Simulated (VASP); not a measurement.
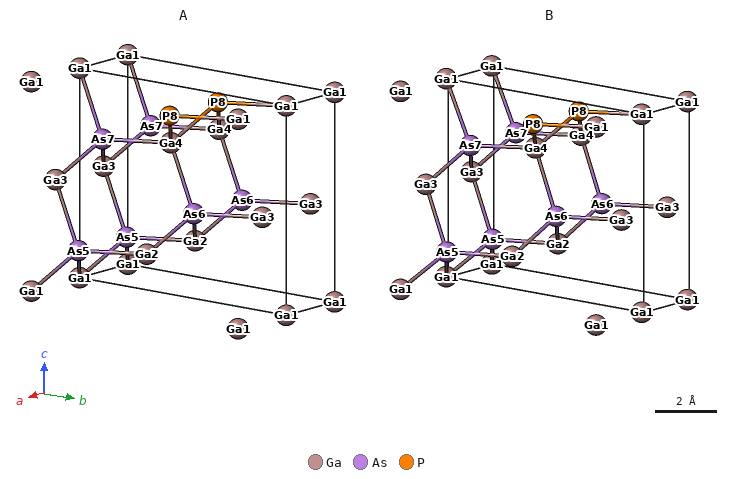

Two geometries of crystalline Ga4As3P (a generated structure, set up in Cm), drawn at one scale. One is the start of a relaxation, the other its converged end. A ball-and-stick model of the cell of the calculation, repeated 2 × 1 × 1 with one cell outlined, seen slightly off an axis.

Method: VASP, Kohn-Sham DFT of a periodic cell, PBEsol, VASP PAW PBE potentials, recommended. Set-up: plane-wave cutoff 200 eV; k-point mesh 7 × 7 × 4; occupations gaussian; smearing width 0.02 eV; no spin polarisation.

**Which one is relaxed?**

Structure B is the relaxed one. The run lets cell and atoms move. The largest move relative to the cell is that of Ga1, 0.071 Å roughly along [−1 −2 0]. Largest moves by element: Ga 0.071 Å, As 0.026 Å, P 0.011 Å. The drawn cell changes as follows: a 4.013 → 3.797 Å (−5.4 %), b 6.951 → 6.572 Å (−5.5 %), c 6.951 → 6.571 Å (−5.5 %); the volume changes by −15.5 %. Near-neighbour distances that change, for instance: Ga1–P8 2.458 → 2.260 Å, Ga2–P8 2.458 → 2.271 Å, Ga4–P8 2.458 → 2.283 Å, Ga1–As5 2.458 → 2.335 Å. Among the angles between lasting bonds that change: Ga4–P8–Ga4 109.5° → 112.5°, P8–Ga4–P8 109.5° → 112.5°, As5–Ga1–As7 109.5° → 107.1°. The space group stays Cm (No. 8). Over 19 geometry steps the energy falls by 2.902 eV per cell of the calculation. Largest force component: 0.64 eV/Å at the start, 0.013 eV/Å at the end. The pressure goes from −30.89 to −0.01 GPa. At step 1 the optimiser overshot: the energy rose above the start, and later steps came back. The volume changes by over a tenth within one run on a fixed set of plane waves, so the end point should be relaxed again from the new cell.

The PBEsol cell relaxation behind this (8 atoms in its input) took 15 min (wall time) on 2 MPI ranks of Intel Xeon Platinum 8259CL (Skylake/Cascade Lake). The command was `mpirun -np 2 vasp_std > vasp.out`. The host was shared with other jobs, which can slow a run.

A closer look at the VASP input:

A setting needs another look in the VASP run above. ENCUT = 200 eV lies below the default cutoff (ENMAX) of the Ga_d potential. An incomplete basis shows most in the stress, where it acts as a false pressure (Pulay stress), and so also in a relaxed cell. The usual choice for stresses is about 1.3 times the largest ENMAX.

So the calculation was run again with this line in the INCAR, all else as before:

```
ENCUT = 380
```

|  | first run | second run |
| --- | --- | --- |
| relaxed volume per atom (Å³) | 19.32 | 21.96 |
| relaxed length of the first cell vector (Å) | 3.797 | 3.961 |
| relaxed length of the second cell vector (Å) | 6.572 | 6.859 |
| relaxed length of the third cell vector (Å) | 6.571 | 6.859 |
| gap on the k mesh (eV) | 1.10 | 0.73 |

With the change the relaxed volume per atom grows by 2.64 Å³ (14 %) and the gap falls by 0.37 eV. As far as this setting goes, the second run's values are the better ones. The other settings and the input cell are as before, and weren't tested. The table's cell vectors are those of the input file, which needn't be the axes named or drawn above.

Both runs used VASP 6.6.1, the later one in a build with local bug fixes that don't change this comparison. The second took 22 min on one core of an Intel Xeon 6975P-C, on a shared host.
